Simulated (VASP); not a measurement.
Geometry relaxation of Ga2PN (part 3 of 3)

The same run, continued: Ga2PN (R3m, 4 atoms in the cell); Kohn-Sham DFT of a periodic cell, LDA, VASP PAW LDA potentials, recommended, no spin polarisation (VASP 6.6.1); cutoff 300 eV, 4×4×4 k-mesh, Gaussian smearing of 0.02 eV. 

Geometry of the input (Å; fractional positions):
```
0.0000  -2.4897  -2.4897
-2.4897  0.0000  -2.4897
2.4897  2.4897  -4.9793
Ga 0.5000  0.5000  0.5000
Ga 0.0000  0.0000  0.0000
N  0.8750  0.8750  0.3750
P  0.3750  0.3750  0.8750
```

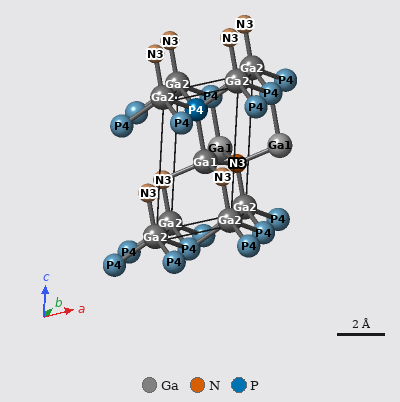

**Figure 1.** The geometry at step 7, counting from 0 (ball-and-stick view of the cell of the calculation, seen slightly off an axis; neighbours outside the cell are drawn fainter; atoms are numbered from 1 in the order of the input).

## Parts of OUTCAR, continued
```
  FORCE on cell =-STRESS in cart. coord.  units (eV):
  Direction    XX          YY          ZZ          XY          YZ          ZX
  --------------------------------------------------------------------------------------
  -------------------------------------------------------------------------------------
  Total       -0.0138886     -0.0138886     -0.0138886     -0.0149596      0.0149596      0.0149596
  in kB       -0.3833069     -0.3833069     -0.3833069     -0.4128653      0.4128653      0.4128653
  external PRESSURE =      -0.3833069 kB  Pullay stress =       0.0000000 kB

 VOLUME and BASIS-vectors are now :
 -----------------------------------------------------------------------------
  energy-cutoff  :      300.00
  volume of cell :       58.05
      direct lattice vectors                 reciprocal lattice vectors
    -0.000000000 -2.427217130 -2.427217130     0.103503596 -0.308490860 -0.103503596
    -2.427217130 -0.000000000 -2.427217130    -0.308490860  0.103503596 -0.103503596
     2.475528385  2.475528385 -4.902745515     0.101483668  0.101483668 -0.101483668

 POSITION                                       TOTAL-FORCE (eV/Angst)
 -----------------------------------------------------------------------------------
     -0.08633     -0.08633     -4.76810         0.009306      0.009306     -0.009306
     -2.29718     -2.29718     -4.98447        -0.006322     -0.006322      0.006322
     -1.19258     -1.19258     -6.08907        -0.005961     -0.005961      0.005961
      1.23342      1.23342     -6.08785         0.002978      0.002978     -0.002978
 -----------------------------------------------------------------------------------
    total drift:                                0.000636      0.000636     -0.000742

  FREE ENERGIE OF THE ION-ELECTRON SYSTEM (eV)
  ---------------------------------------------------
  free  energy   TOTEN  =       -23.2470564606 eV

  energy  without entropy=      -23.2466990716  energy(sigma->0) =      -23.24687777

--------------------------------------- Ionic step       15  -------------------------------------------

 number of electron      35.9999957 magnetization

 Free energy of the ion-electron system (eV)
  ---------------------------------------------------
  ext. energy  EPLUGINS =         0.00000000
  ---------------------------------------------------
  free energy    TOTEN  =       -23.24706889 eV

  energy without entropy =      -23.24671506  energy(sigma->0) =      -23.24689198

 E-fermi :   6.8159     XC(G=0): -11.3518

 val. band max:        6.8158823336   @ k =   0.0000   0.0000   0.2500
 cond. band min:       6.8667556281   @ k =   0.0000   0.0000   0.0000
 fundamental gap:      0.0508732945
 Fermi energy:         6.8158834221

 k-point     1 :       0.0000    0.0000    0.0000
  band No.  band energies     occupation
      1     -10.2461      2.00000
      2      -8.9773      2.00000
      3      -8.9728      2.00000
      4      -8.9728      2.00000
      5      -8.8464      2.00000
      6      -8.8464      2.00000
      7      -8.5884      2.00000
      8      -8.5884      2.00000
      9      -8.4606      2.00000
     10      -8.4187      2.00000
     11      -8.4187      2.00000
     12      -5.8654      2.00000
     13      -1.8048      2.00000
     14       3.6615      2.00000
     15       3.6615      2.00000
     16       5.1038      2.00000
     17       5.7249      2.00000
     18       6.8668      0.00032
     19       6.8668      0.00032
     20      10.9202      0.00000
     21      11.6506      0.00000
     22      11.6506      0.00000

 k-point     2 :       0.2500    0.0000    0.0000
  band No.  band energies     occupation
      1     -10.0864      2.00000
      2      -9.0300      2.00000
      3      -8.9298      2.00000
      4      -8.8752      2.00000
      5      -8.8280      2.00000
      6      -8.7595      2.00000
      7      -8.6774      2.00000
      8      -8.5478      2.00000
      9      -8.4610      2.00000
     10      -8.4164      2.00000
     11      -7.9913      2.00000
     12      -5.2182      2.00000
     13      -1.0926      2.00000
     14       1.0610      2.00000
     15       2.9624      2.00000
     16       3.0292      2.00000
     17       4.3160      2.00000
     18       5.5339      2.00000
     19       8.0079      0.00000
     20      10.0395      0.00000
     21      10.6003      0.00000
     22      12.2348      0.00000

 k-point     3 :       0.5000    0.0000    0.0000
  band No.  band energies     occupation
      1     -10.0004      2.00000
      2      -9.0066      2.00000
      3      -8.9078      2.00000
      4      -8.8967      2.00000
      5      -8.7863      2.00000
      6      -8.7671      2.00000
      7      -8.6257      2.00000
      8      -8.5202      2.00000
      9      -8.4941      2.00000
     10      -8.4000      2.00000
     11      -7.1568      2.00000
     12      -4.2982      2.00000
     13      -1.1227      2.00000
     14      -0.3525      2.00000
     15       1.8039      2.00000
     16       2.2068      2.00000
     17       2.5053      2.00000
     18       4.6595      2.00000
     19       8.5910      0.00000
     20       9.5585      0.00000
     21       9.9423      0.00000
     22      11.7024      0.00000

 k-point     4 :       0.2500    0.2500   -0.0000
  band No.  band energies     occupation
      1     -10.0846      2.00000
      2      -9.0324      2.00000
      3      -8.9329      2.00000
      4      -8.8745      2.00000
      5      -8.8282      2.00000
      6      -8.7704      2.00000
      7      -8.6628      2.00000
      8      -8.5451      2.00000
      9      -8.4569      2.00000
     10      -8.4148      2.00000
     11      -7.9627      2.00000
     12      -5.3402      2.00000
     13      -0.9242      2.00000
     14       1.0713      2.00000
     15       2.7315      2.00000
     16       2.9246      2.00000
     17       4.7259      2.00000
     18       5.7758      2.00000
     19       7.7175      0.00000
     20       9.7281      0.00000
     21      10.8061      0.00000
     22      12.1042      0.00000

 k-point     5 :       0.5000    0.2500    0.0000
  band No.  band energies     occupation
      1      -9.9972      2.00000
      2      -9.0186      2.00000
      3      -8.9303      2.00000
      4      -8.8778      2.00000
      5      -8.8162      2.00000
      6      -8.7290      2.00000
      7      -8.6051      2.00000
      8      -8.5445      2.00000
      9      -8.4661      2.00000
     10      -8.4237      2.00000
     11      -7.1979      2.00000
     12      -4.1835      2.00000
     13      -1.0895      2.00000
     14      -0.1243      2.00000
     15       1.2226      2.00000
     16       2.3121      2.00000
     17       2.7965      2.00000
     18       3.8478      2.00000
     19       9.0346      0.00000
     20      10.0890      0.00000
     21      10.5400      0.00000
     22      11.8717      0.00000

 [... the levels of 7 k-points are left out ...]

 k-point    13 :       0.0000    0.0000    0.5000
  band No.  band energies     occupation
      1     -10.1957      2.00000
      2      -8.9687      2.00000
      3      -8.9687      2.00000
      4      -8.9213      2.00000
      5      -8.8420      2.00000
      6      -8.8420      2.00000
      7      -8.5952      2.00000
      8      -8.5952      2.00000
      9      -8.4214      2.00000
     10      -8.4214      2.00000
     11      -8.2398      2.00000
     12      -6.8172      2.00000
     13       0.9272      2.00000
     14       1.5011      2.00000
     15       3.6981      2.00000
     16       3.6981      2.00000
     17       6.6646      2.00000
     18       6.6646      2.00000
     19       7.3867      0.00000
     20      10.2137      0.00000
     21      11.3997      0.00000
     22      11.9578      0.00000

------------------------ aborting loop because EDIFF is reached ----------------------------------------

  FORCE on cell =-STRESS in cart. coord.  units (eV):
  Direction    XX          YY          ZZ          XY          YZ          ZX
  --------------------------------------------------------------------------------------
  -------------------------------------------------------------------------------------
  Total        0.0319130      0.0319130      0.0319130     -0.0000564      0.0000564      0.0000564
  in kB        0.8809759      0.8809759      0.8809759     -0.0015561      0.0015561      0.0015561
  external PRESSURE =       0.8809759 kB  Pullay stress =       0.0000000 kB

 VOLUME and BASIS-vectors are now :
 -----------------------------------------------------------------------------
  energy-cutoff  :      300.00
  volume of cell :       58.04
      direct lattice vectors                 reciprocal lattice vectors
    -0.000000000 -2.427176558 -2.427176558     0.103498735 -0.308502608 -0.103498735
    -2.427176558 -0.000000000 -2.427176558    -0.308502608  0.103498735 -0.103498735
     2.474847145  2.474847145 -4.902023703     0.101505139  0.101505139 -0.101505139

 POSITION                                       TOTAL-FORCE (eV/Angst)
 -----------------------------------------------------------------------------------
     -0.08612     -0.08612     -4.76823        -0.001112     -0.001112      0.001112
     -2.29743     -2.29743     -4.98410        -0.003050     -0.003050      0.003050
     -1.19329     -1.19329     -6.08824         0.005041      0.005041     -0.005041
      1.23309      1.23309     -6.08745        -0.000879     -0.000879      0.000879
 -----------------------------------------------------------------------------------
    total drift:                                0.000496      0.000496     -0.000598

  FREE ENERGIE OF THE ION-ELECTRON SYSTEM (eV)
  ---------------------------------------------------
  free  energy   TOTEN  =       -23.2470688949 eV

  energy  without entropy=      -23.2467150585  energy(sigma->0) =      -23.24689198

 reached required accuracy - stopping structural energy minimisation
```

## CONTCAR
```
Ga2PN
   1.00000000000000
    -0.0000000000000000   -2.4271765577503657   -2.4271765577503657
    -2.4271765577503657   -0.0000000000000000   -2.4271765577503657
     2.4748471449604392    2.4748471449604392   -4.9020237027108022
  Ga              N               P
     2     1     1
Direct
     0.5111614101575283    0.5111614101575283    0.4665157695274160
     0.9868304570431476    0.9868304570431476    0.0395086288705572
     0.8747539379299302    0.8747539379299302    0.3757381862102092
     0.3772541948693941    0.3772541948693941    0.8682374153918178

  0.00000000E+00  0.00000000E+00  0.00000000E+00
  0.00000000E+00  0.00000000E+00  0.00000000E+00
  0.00000000E+00  0.00000000E+00  0.00000000E+00
  0.00000000E+00  0.00000000E+00  0.00000000E+00
```

## Trajectory as extended XYZ (Å, eV, eV/Å), 15 frames, from step=0 to step=14
```
4
Lattice="0.0000 -2.4897 -2.4897 -2.4897 0.0000 -2.4897 2.4897 2.4897 -4.9793" Properties=species:S:1:pos:R:3:forces:R:3 step=0 energy=-22.37695
Ga    0.0000    0.0000   -4.9793   -2.1792  -2.1792   2.1792
Ga    0.0000    0.0000    0.0000    2.0475   2.0475  -2.0475
N    -1.2448   -1.2448   -6.2241   -0.0700  -0.0700   0.0700
P     1.2448    1.2448   -6.2241    0.2017   0.2017  -0.2017
4
Lattice="-0.0000 -2.4435 -2.4435 -2.4435 -0.0000 -2.4435 2.3992 2.3992 -4.8426" Properties=species:S:1:pos:R:3:forces:R:3 step=1 energy=-23.18567
Ga   -0.1239   -0.1239   -4.7630   -0.0881  -0.0881   0.0881
Ga   -2.3478   -2.3478   -4.9825    0.5043   0.5043  -0.5043
N    -1.2416   -1.2416   -6.0888    0.1332   0.1332  -0.1332
P     1.1924    1.1924   -6.0793   -0.5494  -0.5494   0.5494
4
Lattice="-0.0000 -2.4409 -2.4409 -2.4409 -0.0000 -2.4409 2.3942 2.3942 -4.8352" Properties=species:S:1:pos:R:3:forces:R:3 step=2 energy=-23.18756
Ga   -0.1307   -0.1307   -4.7512    0.0217   0.0217  -0.0217
Ga   -2.3401   -2.3401   -4.9827    0.3560   0.3560  -0.3560
N    -1.2414   -1.2414   -6.0814    0.1977   0.1977  -0.1977
P     1.1895    1.1895   -6.0714   -0.5754  -0.5754   0.5754
4
Lattice="-0.0000 -2.4608 -2.4608 -2.4608 -0.0000 -2.4608 2.4554 2.4554 -4.9161" Properties=species:S:1:pos:R:3:forces:R:3 step=3 energy=-23.22023
Ga   -0.1227   -0.1227   -4.7988    0.1370   0.1370  -0.1370
Ga   -2.3293   -2.3293   -5.0530   -0.1573  -0.1573   0.1573
N    -1.2264   -1.2264   -6.1558   -0.0026  -0.0026   0.0026
P     1.2082    1.2082   -6.1297    0.0230   0.0230  -0.0230
4
Lattice="-0.0000 -2.4539 -2.4539 -2.4539 -0.0000 -2.4539 2.4343 2.4343 -4.8882" Properties=species:S:1:pos:R:3:forces:R:3 step=4 energy=-23.23035
Ga   -0.1255   -0.1255   -4.7824    0.1267   0.1267  -0.1267
Ga   -2.3329   -2.3329   -5.0288   -0.0290  -0.0290   0.0290
N    -1.2316   -1.2316   -6.1301    0.0637   0.0637  -0.0637
P     1.2017    1.2017   -6.1095   -0.1614  -0.1614   0.1614
4
Lattice="-0.0000 -2.4305 -2.4305 -2.4305 -0.0000 -2.4305 2.4662 2.4662 -4.8967" Properties=species:S:1:pos:R:3:forces:R:3 step=5 energy=-23.24573
Ga   -0.0950   -0.0950   -4.7661    0.0413   0.0413  -0.0413
Ga   -2.3043   -2.3043   -4.9873    0.0771   0.0771  -0.0771
N    -1.1944   -1.1944   -6.0973   -0.0965  -0.0965   0.0965
P     1.2254    1.2254   -6.0865   -0.0219  -0.0219   0.0219
4
Lattice="-0.0000 -2.4294 -2.4294 -2.4294 -0.0000 -2.4294 2.4677 2.4677 -4.8971" Properties=species:S:1:pos:R:3:forces:R:3 step=6 energy=-23.24577
Ga   -0.0935   -0.0935   -4.7653    0.0380   0.0380  -0.0380
Ga   -2.3029   -2.3029   -4.9853    0.0804   0.0804  -0.0804
N    -1.1926   -1.1926   -6.0957   -0.1041  -0.1041   0.1041
P     1.2266    1.2266   -6.0854   -0.0143  -0.0143   0.0143
4
Lattice="-0.0000 -2.4272 -2.4272 -2.4272 -0.0000 -2.4272 2.4700 2.4700 -4.8972" Properties=species:S:1:pos:R:3:forces:R:3 step=7 energy=-23.24673
Ga   -0.0891   -0.0891   -4.7653   -0.0005  -0.0005   0.0005
Ga   -2.2965   -2.2965   -4.9851   -0.0447  -0.0447   0.0447
N    -1.1940   -1.1940   -6.0876    0.0037   0.0037  -0.0037
P     1.2274    1.2274   -6.0818    0.0414   0.0414  -0.0414
4
Lattice="-0.0000 -2.4277 -2.4277 -2.4277 -0.0000 -2.4277 2.4695 2.4695 -4.8972" Properties=species:S:1:pos:R:3:forces:R:3 step=8 energy=-23.24681
Ga   -0.0901   -0.0901   -4.7653    0.0080   0.0080  -0.0080
Ga   -2.2979   -2.2979   -4.9852   -0.0168  -0.0168   0.0168
N    -1.1937   -1.1937   -6.0894   -0.0205  -0.0205   0.0205
P     1.2272    1.2272   -6.0826    0.0292   0.0292  -0.0292
4
Lattice="-0.0000 -2.4272 -2.4272 -2.4272 -0.0000 -2.4272 2.4759 2.4759 -4.9031" Properties=species:S:1:pos:R:3:forces:R:3 step=9 energy=-23.24705
Ga   -0.0861   -0.0861   -4.7683    0.0083   0.0083  -0.0083
Ga   -2.2971   -2.2971   -4.9844   -0.0054  -0.0054   0.0054
N    -1.1925   -1.1925   -6.0891   -0.0044  -0.0044   0.0044
P     1.2338    1.2338   -6.0882    0.0015   0.0015  -0.0015
4
Lattice="-0.0000 -2.4272 -2.4272 -2.4272 -0.0000 -2.4272 2.4753 2.4753 -4.9025" Properties=species:S:1:pos:R:3:forces:R:3 step=10 energy=-23.24706
Ga   -0.0865   -0.0865   -4.7680    0.0088   0.0088  -0.0088
Ga   -2.2972   -2.2972   -4.9845   -0.0065  -0.0065   0.0065
N    -1.1926   -1.1926   -6.0891   -0.0064  -0.0064   0.0064
P     1.2332    1.2332   -6.0876    0.0042   0.0042  -0.0042
4
Lattice="-0.0000 -2.4272 -2.4272 -2.4272 -0.0000 -2.4272 2.4754 2.4754 -4.9026" Properties=species:S:1:pos:R:3:forces:R:3 step=11 energy=-23.24706
Ga   -0.0864   -0.0864   -4.7680    0.0073   0.0073  -0.0073
Ga   -2.2972   -2.2972   -4.9845   -0.0064  -0.0064   0.0064
N    -1.1926   -1.1926   -6.0891   -0.0050  -0.0050   0.0050
P     1.2333    1.2333   -6.0877    0.0041   0.0041  -0.0041
4
Lattice="-0.0000 -2.4272 -2.4272 -2.4272 -0.0000 -2.4272 2.4757 2.4757 -4.9029" Properties=species:S:1:pos:R:3:forces:R:3 step=12 energy=-23.24706
Ga   -0.0862   -0.0862   -4.7682    0.0071   0.0071  -0.0071
Ga   -2.2972   -2.2972   -4.9845   -0.0061  -0.0061   0.0061
N    -1.1926   -1.1926   -6.0891   -0.0043  -0.0043   0.0043
P     1.2336    1.2336   -6.0880    0.0032   0.0032  -0.0032
4
Lattice="-0.0000 -2.4272 -2.4272 -2.4272 -0.0000 -2.4272 2.4755 2.4755 -4.9027" Properties=species:S:1:pos:R:3:forces:R:3 step=13 energy=-23.24706
Ga   -0.0863   -0.0863   -4.7681    0.0093   0.0093  -0.0093
Ga   -2.2972   -2.2972   -4.9845   -0.0063  -0.0063   0.0063
N    -1.1926   -1.1926   -6.0891   -0.0060  -0.0060   0.0060
P     1.2334    1.2334   -6.0879    0.0030   0.0030  -0.0030
4
Lattice="-0.0000 -2.4272 -2.4272 -2.4272 -0.0000 -2.4272 2.4748 2.4748 -4.9020" Properties=species:S:1:pos:R:3:forces:R:3 step=14 energy=-23.24707
Ga   -0.0861   -0.0861   -4.7682   -0.0011  -0.0011   0.0011
Ga   -2.2974   -2.2974   -4.9841   -0.0031  -0.0031   0.0031
N    -1.1933   -1.1933   -6.0882    0.0050   0.0050  -0.0050
P     1.2331    1.2331   -6.0874   -0.0009  -0.0009   0.0009
```

## Key numbers

- outcome: converged
- space group (tolerance 0.01 Å): R3m (160)
- electrons treated: 36
- free energy: −23.2471 eV
- Fermi energy: 6.816 eV
- gap on the k-point mesh: none (metallic)
- pressure: 0.09 GPa
- final volume: 58.04 Å³
- largest force (length of the vector) at the end: 0.009 eV/Å
- final cell: a = 3.433 Å, b = 3.433 Å, c = 6.023 Å, α = 73.44°, β = 73.44°, γ = 60.00°
- hardware: 1 thread of Intel Xeon (Granite Rapids), 64 GiB of memory available, shared host
- wall time: 28 s
- peak memory: 0.13 GiB

## Remarks

The k-point mesh may be coarse for a cell of this size, so the results may not be converged. The volume changed by more than 5 % on the plane waves of the start, so the result carries a basis error; a second relaxation from the end is advised.

Follow-up:

There is a fault in the input of the VASP run above. ENCUT = 300 eV lies below the default cutoff (ENMAX) of the N potential. An incomplete basis shows most in the stress, where it acts as a false pressure (Pulay stress), and so also in a relaxed cell. The usual choice for stresses is about 1.3 times the largest ENMAX.

The run was repeated with this line in the INCAR, and nothing else changed:

```
ENCUT = 520
```

|  | first run | second run |
| --- | --- | --- |
| relaxed volume per atom (Å³) | 14.51 | 15.23 |
| relaxed length of the first cell vector (Å) | 3.433 | 3.491 |
| relaxed length of the third cell vector (Å) | 6.023 | 6.115 |

With the change the relaxed volume per atom grows by 0.72 Å³ (5.0 %). As far as this setting goes, the second run's values are the better ones. The other settings and the input cell are as before, and weren't tested.

Both runs used VASP 6.6.1, the later one in a build with local bug fixes that don't change this comparison. The second took 131 s on one core of an Intel Xeon Platinum 8259CL, on a shared host.

Launch command:

```sh
cat potpaw_LDA.64/Ga_d/POTCAR potpaw_LDA.64/N/POTCAR potpaw_LDA.64/P/POTCAR > POTCAR
mpirun -np 1 vasp_std > vasp.out
```
